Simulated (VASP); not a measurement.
# Fe2CoO4: structure and properties in VASP, part 2 of 7

Aim: relax Fe2CoO4, then compute properties on the relaxed cell. Left out of this account: 1 further run (phonons: its modes failed a check). The start is a computed cell from the Materials Project.

VASP 6.6.1; SCAN, spin-polarised from a ferromagnetic start; plane waves and PAW (Fe, Co, O).

Still holding for the runs below: The magnetic state follows from one typed start and may not be the lowest.

So far: The structure; Relaxing cell and atoms (SCAN).

**2. Relaxing cell and atoms (SCAN) (continued)**

Step by step:

| step | energy less that of the first step (eV) | largest force (eV/Å) | pressure (GPa) | volume (Å³) |
| --- | --- | --- | --- | --- |
| 1 | 0.0000 | 0.1087 | -1.62 | 150.64 |
| 2 | 0.0048 | 0.0878 | 1.77 | 148.29 |
| 3 | -0.0049 | 0.0356 | -0.34 | 149.73 |
| 4 | -0.0048 | 0.0138 | 0.04 | 149.47 |
| 5 | -0.0049 | 0.0010 | -0.01 | 149.52 |

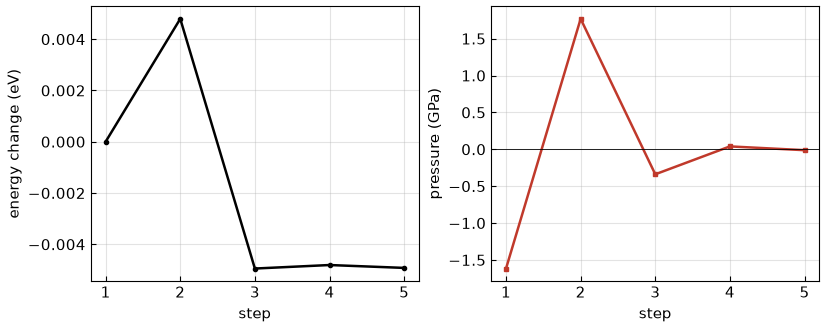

Energy and pressure along the relaxation.

| conventional cell, symmetrised | before | after | change |
| --- | --- | --- | --- |
| a (Å) | 8.446 | 8.425 | -0.3 % |
| b (Å) | 8.446 | 8.425 | -0.3 % |
| c (Å) | 8.446 | 8.425 | -0.3 % |
| volume (Å³/atom) | 10.76 | 10.68 | -0.7 % |

The relaxed structure:

```cif
data_structure
_symmetry_space_group_name_H-M 'P 1'
_symmetry_Int_Tables_number 1
_cell_length_a 5.9576
_cell_length_b 5.9576
_cell_length_c 5.9576
_cell_angle_alpha 60.000
_cell_angle_beta 60.000
_cell_angle_gamma 60.000
_cell_volume 149.52
loop_
_atom_site_label
_atom_site_type_symbol
_atom_site_fract_x
_atom_site_fract_y
_atom_site_fract_z
_atom_site_occupancy
Fe1 Fe 0.62500 0.62500 0.12500 1
Fe2 Fe 0.62500 0.12500 0.62500 1
Fe3 Fe 0.12500 0.62500 0.62500 1
Fe4 Fe 0.62500 0.62500 0.62500 1
Co5 Co 0.25000 0.25000 0.25000 1
Co6 Co 0.00000 0.00000 0.00000 1
O7 O 0.86556 0.86556 0.40332 1
O8 O 0.86556 0.40332 0.86556 1
O9 O 0.40332 0.86556 0.86556 1
O10 O 0.86556 0.86556 0.86556 1
O11 O 0.38444 0.38444 0.84668 1
O12 O 0.38444 0.84668 0.38444 1
O13 O 0.84668 0.38444 0.38444 1
O14 O 0.38444 0.38444 0.38444 1
```

This step gave:

- electrons: 98
- bands: 80
- irreducible k-points: 8
- symmetry operations: 48
- free energy (TOTEN): -177.4437 eV
- Fermi energy: 4.401 eV
- pressure: -0.01198 GPa
- moment of the cell, from the last line of the log: 26 μB
- metallic: no
- valence top at k: 0, 0, 0
- conduction bottom at k: 0, 0, 0
- least direct gap at k: 0, 0, 0
- SCF cycles over all ionic steps: 68
- gap on the k-mesh: 0.2972 eV
- least direct gap on the k-mesh: 0.2972 eV

Spin moment in the PAW sphere by atom:

| atom | spin moment in the PAW sphere (μB) |
| --- | --- |
| Fe1 | 4.15 |
| Fe2 | 4.15 |
| Fe3 | 4.15 |
| Fe4 | 4.15 |
| Co5 | 2.80 |
| Co6 | 2.80 |
| O7 | 0.38 |
| O8 | 0.38 |
| O9 | 0.38 |
| O10 | 0.38 |
| O11 | 0.38 |
| O12 | 0.38 |
| O13 | 0.38 |
| O14 | 0.38 |

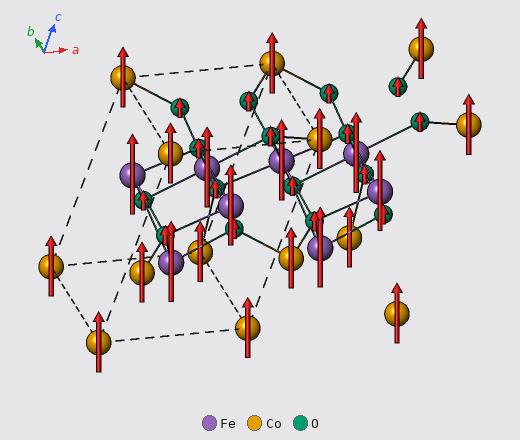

Spin moment in the PAW sphere as arrows, the longest 4.15 μB. Up and down stand for the sign. Arrows give size and sign along the axis of quantisation, drawn up and down the page. Each arrow also spans its atom, so small moments look longer than they are. Bonds to atoms that aren't drawn are left out. 2×1×1 cells are drawn. Some periodic images of atoms are drawn too.

It ends with a largest force of 0.001 eV/Å and a pressure of -0.01 GPa.

**3. Density, ELF and potential (SCAN)**

The relaxed cell gets a fresh self-consistent run, on a basis set for its own volume, to fix the density and to check the remaining stress.

The input, INCAR:

```
SYSTEM = Fe2CoO4
PREC = Accurate
ENCUT = 520
EDIFF = 1E-06
NELM = 100
ISMEAR = 0
SIGMA = 0.05
LREAL = .FALSE.
ALGO = Normal
METAGGA = SCAN
LASPH = .TRUE.
NBANDS = 80
ISPIN = 2
MAGMOM = 3 3 3 3 2 2 0 0 0 0 0 0 0 0
LMAXMIX = 4
LORBIT = 11
LWAVE = .FALSE.
LCHARG = .TRUE.
ISIF = 2
LELF = .TRUE.
LVHAR = .TRUE.
```

The input, POSCAR:

```
Fe2CoO4
1.0
    0.0000000000      4.2126257770      4.2126257770
    4.2126257770      0.0000000000      4.2126257770
    4.2126257770      4.2126257770      0.0000000000
Fe Co O
4 2 8
Direct
    0.6250000000      0.6250000000      0.1250000000
    0.6250000000      0.1250000000      0.6250000000
    0.1250000000      0.6250000000      0.6250000000
    0.6250000000      0.6250000000      0.6250000000
    0.2500000000      0.2500000000      0.2500000000
    0.0000000000      0.0000000000      0.0000000000
    0.8655587884      0.8655587884      0.4033236349
    0.8655587884      0.4033236349      0.8655587884
    0.4033236349      0.8655587884      0.8655587884
    0.8655587884      0.8655587884      0.8655587884
    0.3844412116      0.3844412116      0.8466763651
    0.3844412116      0.8466763651      0.3844412116
    0.8466763651      0.3844412116      0.3844412116
    0.3844412116      0.3844412116      0.3844412116
```

The input, KPOINTS:

```
Automatic mesh
0
Gamma
4 4 4
0 0 0
```

The projector-augmented-wave data sets are Fe, Co and O (PBE family, release 64).

Launch:

```sh
> mpirun -np 8 vasp_std
```

Log:

```text
[banner, memory and clock lines left out]
running    8 mpi-ranks, on    1 nodes
 distrk:  each k-point on    8 cores,    1 groups
 distr:  one band on    1 cores,    8 groups

 POSCAR found type information on POSCAR FeCoO
 POSCAR found :  3 types and      14 ions
 [... a notice as in an earlier step ...]

 [... a notice as in an earlier step ...]

 LDA part: xc-table for (None), standard interpolation
 POSCAR, INCAR and KPOINTS ok, starting setup
 FFT: planning ... GRIDC
 FFT: planning ... GRID_SOFT
 FFT: planning ... GRID
 WAVECAR not read
 entering main loop
       N       E                     dE             d eps       ncg     rms          rms(c)
DAV:   1     0.110663924870E+04    0.11066E+04   -0.42079E+04  2560   0.147E+03
DAV:   2    -0.104353218889E+02   -0.11171E+04   -0.99849E+03  2576   0.403E+02
DAV:   3    -0.216041015473E+03   -0.20561E+03   -0.18609E+03  2752   0.188E+02
DAV:   4    -0.229514599611E+03   -0.13474E+02   -0.13163E+02  3112   0.515E+01
DAV:   5    -0.229878507104E+03   -0.36391E+00   -0.36262E+00  3112   0.849E+00    0.589E+01
DAV:   6    -0.193362483695E+03    0.36516E+02   -0.20050E+02  3632   0.128E+02    0.816E+01
DAV:   7    -0.185533118734E+03    0.78294E+01   -0.64547E+01  3248   0.131E+02    0.699E+01
DAV:   8    -0.176395662514E+03    0.91375E+01   -0.26569E+01  3632   0.576E+01    0.328E+01
DAV:   9    -0.175287527073E+03    0.11081E+01   -0.59667E+00  3680   0.351E+01    0.228E+01
DAV:  10    -0.177248050469E+03   -0.19605E+01   -0.33795E+00  3704   0.136E+01    0.124E+01
DAV:  11    -0.177204436849E+03    0.43614E-01   -0.10506E+00  3880   0.102E+01    0.731E+00
DAV:  12    -0.177453851664E+03   -0.24941E+00   -0.58466E-01  3096   0.561E+00    0.221E+00
DAV:  13    -0.177444027875E+03    0.98238E-02   -0.60668E-02  3712   0.183E+00    0.112E+00
DAV:  14    -0.177444262751E+03   -0.23488E-03   -0.19771E-02  3288   0.839E-01    0.639E-01
DAV:  15    -0.177443911642E+03    0.35111E-03   -0.28388E-03  3456   0.335E-01    0.415E-01
DAV:  16    -0.177442076697E+03    0.18349E-02   -0.15546E-03  3744   0.653E-01    0.219E-01
DAV:  17    -0.177442398953E+03   -0.32226E-03   -0.69609E-04  3736   0.198E-01    0.124E-01
DAV:  18    -0.177442221338E+03    0.17761E-03   -0.27437E-04  4528   0.162E-01    0.706E-02
DAV:  19    -0.177442348865E+03   -0.12753E-03   -0.20556E-04  4144   0.154E-01    0.426E-02
DAV:  20    -0.177442298772E+03    0.50093E-04   -0.78496E-05  3968   0.694E-02    0.206E-02
DAV:  21    -0.177442296238E+03    0.25336E-05   -0.20209E-05  2720   0.385E-02    0.123E-02
DAV:  22    -0.177442280221E+03    0.16017E-04   -0.14891E-06  1648   0.132E-02    0.679E-03
DAV:  23    -0.177442265125E+03    0.15096E-04   -0.11422E-06  1640   0.883E-03    0.505E-03
DAV:  24    -0.177442270973E+03   -0.58478E-05   -0.35972E-07  1448   0.451E-03    0.263E-03
DAV:  25    -0.177442273156E+03   -0.21830E-05   -0.60923E-08  1448   0.380E-03    0.719E-04
DAV:  26    -0.177442273623E+03   -0.46771E-06   -0.48176E-08  1424   0.119E-03
   1 F= -.17744227E+03 E0= -.17744227E+03  d E =-.125240E-06  mag=    26.0000
```

Wall time 2.7 min (8 MPI ranks of Intel Xeon Platinum 8488C (Sapphire Rapids), shared host); peak memory 1.6 GiB.

From OUTCAR (step 3):

```text
  LATTYP: Found a face centered cubic cell.
 ALAT       =     8.4252515540

 Found      8 irreducible k-points:

   ENCUT  =  520.0 eV  38.22 Ry    6.18 a.u.  11.08 11.08 11.08*2*pi/ulx,y,z

   NELECT =      98.0000    total number of electrons

 E-fermi :   4.4007

 k-point     2 :       0.2500    0.0000    0.0000
  band No.  band energies     occupation
    ...
     58       3.6418      1.00000
     59       3.8590      1.00000
     60       3.8591      1.00000
     61       4.1248      1.00000
     62       4.1250      1.00000
     63       8.1244      0.00000
     64      11.1386      0.00000
     65      12.2372      0.00000
     66      12.2374      0.00000
     67      12.4449      0.00000
    ...

 k-point     3 :       0.5000    0.0000    0.0000
  band No.  band energies     occupation
    ...
     58       3.5020      1.00000
     59       3.6876      1.00000
     60       3.6877      1.00000
     61       4.0757      1.00000
     62       4.0757      1.00000
     63       9.6035      0.00000
     64       9.9406      0.00000
     65      12.5620      0.00000
     66      12.5621      0.00000
     67      12.7595      0.00000
    ...

  Total        0.0008318      0.0008318      0.0008318      0.0000000      0.0000000     -0.0000000
  in kB        0.0089135      0.0089135      0.0089135      0.0000000      0.0000000     -0.0000000
  external PRESSURE =       0.0089135 kB  Pullay stress =       0.0000000 kB

  energy-cutoff  :      520.00
  volume of cell :      149.52
      direct lattice vectors                 reciprocal lattice vectors
     0.000000000  4.212625777  4.212625777    -0.118690818  0.118690818  0.118690818
     4.212625777  0.000000000  4.212625777     0.118690818 -0.118690818  0.118690818
     4.212625777  4.212625777  0.000000000     0.118690818  0.118690818 -0.118690818

 POSITION                                       TOTAL-FORCE (eV/Angst)
 -----------------------------------------------------------------------------------
      3.15947      3.15947      5.26578        -0.000000     -0.000000     -0.000000
      3.15947      5.26578      3.15947        -0.000000     -0.000000     -0.000000
      5.26578      3.15947      3.15947        -0.000000     -0.000000     -0.000000
      5.26578      5.26578      5.26578        -0.000000     -0.000000     -0.000000
      2.10631      2.10631      2.10631        -0.000000     -0.000000     -0.000000
      0.00000      0.00000      0.00000        -0.000000     -0.000000     -0.000000
      5.34533      5.34533      7.29255         0.000079      0.000079     -0.000079
      5.34533      7.29255      5.34533         0.000079     -0.000079      0.000079
      7.29255      5.34533      5.34533        -0.000079      0.000079      0.000079
      7.29255      7.29255      7.29255        -0.000079     -0.000079     -0.000079
      5.18624      5.18624      3.23901        -0.000079     -0.000079      0.000079
      5.18624      3.23901      5.18624        -0.000079      0.000079     -0.000079
      3.23901      5.18624      5.18624         0.000079     -0.000079     -0.000079
      3.23901      3.23901      3.23901         0.000079      0.000079      0.000079
 -----------------------------------------------------------------------------------
    total drift:                               -0.000000     -0.000000     -0.000000

  FREE ENERGIE OF THE ION-ELECTRON SYSTEM (eV)
  ---------------------------------------------------
  free  energy   TOTEN  =      -177.4422736233 eV

  energy  without entropy=     -177.4422734980  energy(sigma->0) =     -177.44227356

 total charge
# of ion       s       p       d       tot
------------------------------------------
    1        0.374   0.548   5.809   6.731
    2        0.374   0.548   5.809   6.731
    3        0.374   0.548   5.809   6.731
    4        0.374   0.548   5.809   6.731
    5        0.345   0.437   7.043   7.824
    6        0.345   0.437   7.043   7.824
    7        1.567   3.502   0.000   5.068
    8        1.567   3.502   0.000   5.068
    9        1.567   3.502   0.000   5.068
   10        1.567   3.502   0.000   5.068
   11        1.567   3.502   0.000   5.068
   12        1.567   3.502   0.000   5.068
   13        1.567   3.502   0.000   5.068
   14        1.567   3.502   0.000   5.068
--------------------------------------------------
tot         14.718  31.080  37.322  83.120

[... 10 parts as in an earlier step ...]

[... 8 further parts left out ...]
```

With spin, VASP writes an ELF for each channel.

Numbers from this step:

```yaml
scf_cycles: 26
free_energy_toten: -177.4423 eV
pressure: 8.91e-4 GPa
```

Valence electrons inside each PAW sphere by angular momentum. Sphere charges, by row:

| atom | s (e) | p (e) | d (e) | tot (e) |
| --- | --- | --- | --- | --- |
| Fe1 | 0.374 | 0.548 | 5.809 | 6.731 |
| Fe2 | 0.374 | 0.548 | 5.809 | 6.731 |
| Fe3 | 0.374 | 0.548 | 5.809 | 6.731 |
| Fe4 | 0.374 | 0.548 | 5.809 | 6.731 |
| Co5 | 0.345 | 0.437 | 7.043 | 7.824 |
| Co6 | 0.345 | 0.437 | 7.043 | 7.824 |
| O7 | 1.567 | 3.502 | 0 | 5.068 |
| O8 | 1.567 | 3.502 | 0 | 5.068 |
| O9 | 1.567 | 3.502 | 0 | 5.068 |
| O10 | 1.567 | 3.502 | 0 | 5.068 |
| O11 | 1.567 | 3.502 | 0 | 5.068 |
| O12 | 1.567 | 3.502 | 0 | 5.068 |
| O13 | 1.567 | 3.502 | 0 | 5.068 |
| O14 | 1.567 | 3.502 | 0 | 5.068 |

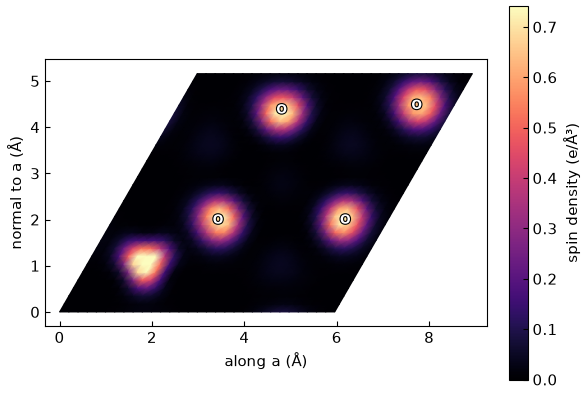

Spin density in the ac plane at fractional y = 0.384, with atoms of O within 0.2 Å of it.

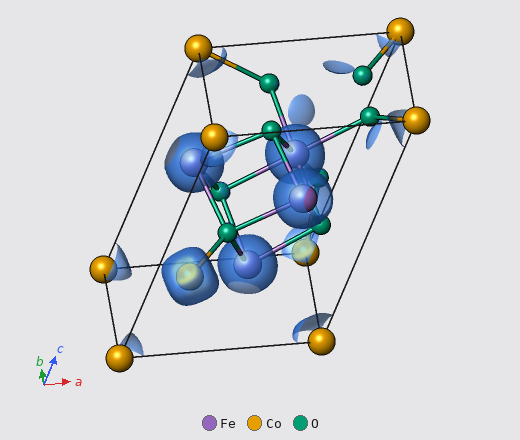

Surface of spin density = 0.66 e/Å³, which holds about 70 % of the integral of its size. Bonds to atoms that aren't drawn are left out.

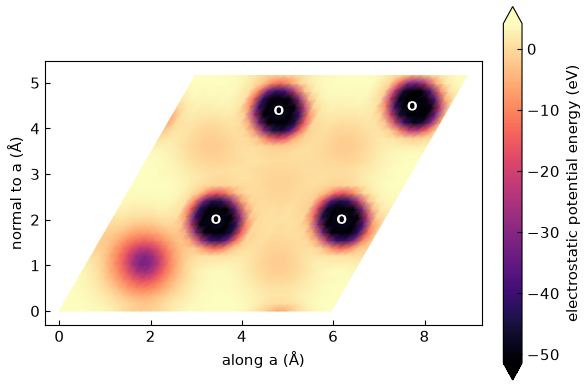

Electrostatic potential energy in the ac plane at fractional y = 0.384, with atoms of O within 0.2 Å of it. With pseudopotentials it is smooth inside the atoms' cores, unlike the true potential.

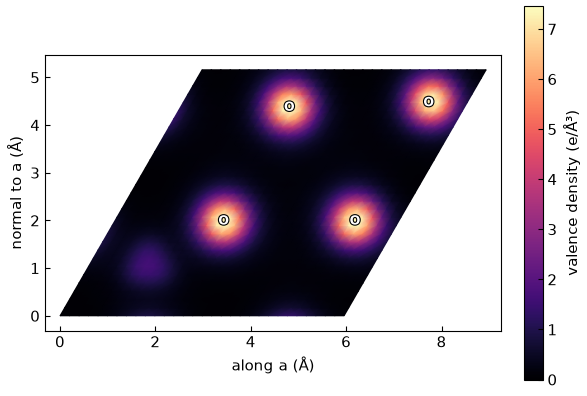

Valence density in the ac plane at fractional y = 0.384, with atoms of O within 0.2 Å of it. It is the smooth field of the valence electrons, not physical close to the nuclei.

In this run the pressure is 0.00 GPa, small enough to go on.

(Continued in part 3 of 7.)

[Lines on the potential files, build, host, timing and source positions are cut from VASP's logs without a mark.]

[Logs are printed without paths, hosts, clocks, repeated set-up lines and the standing remarks that a program may print on its own settings, such as how far it seeks lower states.]

[Hosts, paths, dates, database ids (printed as entryN), source tags and the programs' standing remarks are cut or masked in the printed files.]

[In band tables of VASP the shares of atoms and orbitals are scaled to a sum of 1 inside the atoms' spheres.]
